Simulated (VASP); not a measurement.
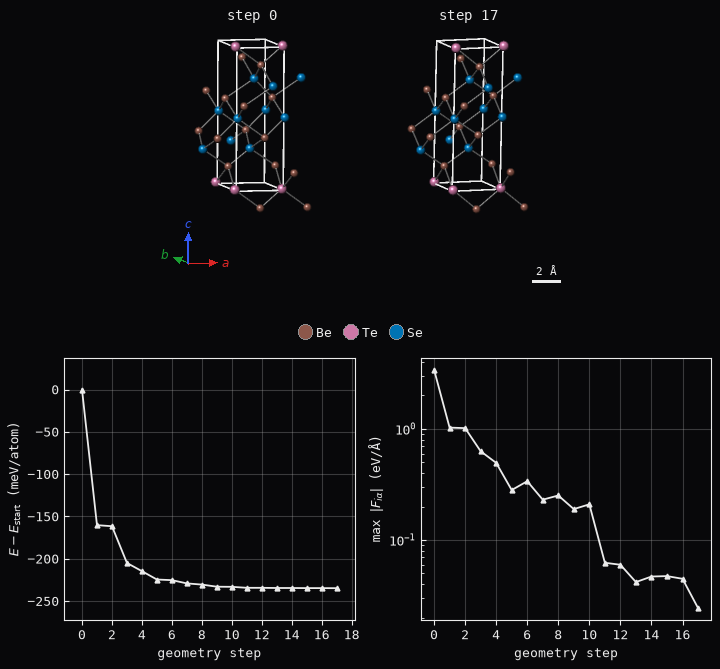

First and last geometry of a relaxation of crystalline Be$_{4}$TeSe$_{3}$ (a generated structure, set up in P1), with the history of the run. The picture is a ball-and-stick view of the cell of the calculation, reduced to other axes, seen slightly off an axis. Lengths and directions refer to the drawn axes.

The run lets cell and atoms move.

These are results of Kohn-Sham DFT of a periodic cell, PBE, VASP PAW PBE potentials, recommended (VASP 6.6.1), not measurements.

The input:
```
PREC = Normal
ENCUT = 520
EDIFF = 1E-5
ISMEAR = 0
SIGMA = 0.05
LREAL = Auto
LASPH = T
NELM = 80
ALGO = Fast
ISIF = 3
LWAVE = F
LCHARG = F
GGA = PE
IBRION = 2
NSW = 110
EDIFFG = -0.03
ISYM = 0
```

Run as
```bash
cat potpaw_PBE.64/Be/POTCAR potpaw_PBE.64/Te/POTCAR potpaw_PBE.64/Se/POTCAR > POTCAR
mpirun -np 1 vasp_std > vasp.out
```

### Did the run converge, and what did it change?

It converged. The energy falls by 235 meV per atom in 17 geometry steps. The largest force component goes from 3.4 to 0.024 eV/Å. Pressure: 6.00 GPa at the start and 0.02 GPa at the end. The atom that moves furthest relative to the cell is a Be atom (0.36 Å roughly along [−3 3 1]). By element the largest moves are Be 0.36 Å, Se 0.25 Å, Te 0.21 Å. The drawn cell changes as follows: a 3.695 → 3.762 Å (+1.8 %), b 3.720 → 3.759 Å (+1.1 %), c 10.668 → 10.576 Å (−0.9 %), α 90.8° → 90.0°, β 92.3° → 90.1°, γ 91.2° → 90.0°; the volume changes by +2.1 %. Near-neighbour distances that change, for instance: Se–Te 3.429 → 3.827 Å, Be–Se 1.925 → 2.264 Å, Be–Se 2.588 → 2.267 Å, Be–Se 2.565 → 2.264 Å. Bond angles that change, for instance: Se–Be–Se 125.0° → 108.2°, Se–Be–Se 91.6° → 108.3°, Be–Se–Be 124.4° → 108.1°. The space group stays P1 (No. 1). It ran on 1 thread of Intel(R) Xeon(R) Platinum 8259CL CPU @ 2.50GHz (Skylake/Cascade Lake) (shared host).

The PBE cell relaxation behind this (8 atoms in its input) took 6.6 min of wall time on one MPI rank of Intel Xeon Platinum 8259CL (Skylake/Cascade Lake). The machine was shared with other jobs.

Checking the settings:

There is a warning in the output of the VASP run above:

```
You have a (more or less) 'small supercell' and for smaller cells
it is recommended to use the reciprocal-space projection scheme!
The real-space optimization is not efficient for small cells and it
is also less accurate ...
Therefore, set LREAL=.FALSE. in the INCAR file.
```

LREAL = Auto evaluates the projectors on a real-space grid. That approximation is meant to save time in large cells, and LREAL = .FALSE. avoids its error.

So the calculation was run again with this line in the INCAR, and nothing else changed:

```
LREAL = .FALSE.
```

The warning no longer appears.

|  | first run | second run |
| --- | --- | --- |
| relaxed length of the first cell vector (Å) | 3.759 | 3.762 |
| relaxed length of the second cell vector (Å) | 3.762 | 3.761 |
| relaxed length of the third cell vector (Å) | 10.576 | 10.574 |
| gap on the k mesh (eV) | 2.14 | 2.14 |

Here the values hardly move, which could only be known by checking. The table's cell vectors are those of the input file, which needn't be the axes named or drawn above.

Both runs used VASP 6.6.1, the later one in a build with local bug fixes. The second took 289 s on one core of an Intel Xeon 6975P-C, on a shared host.
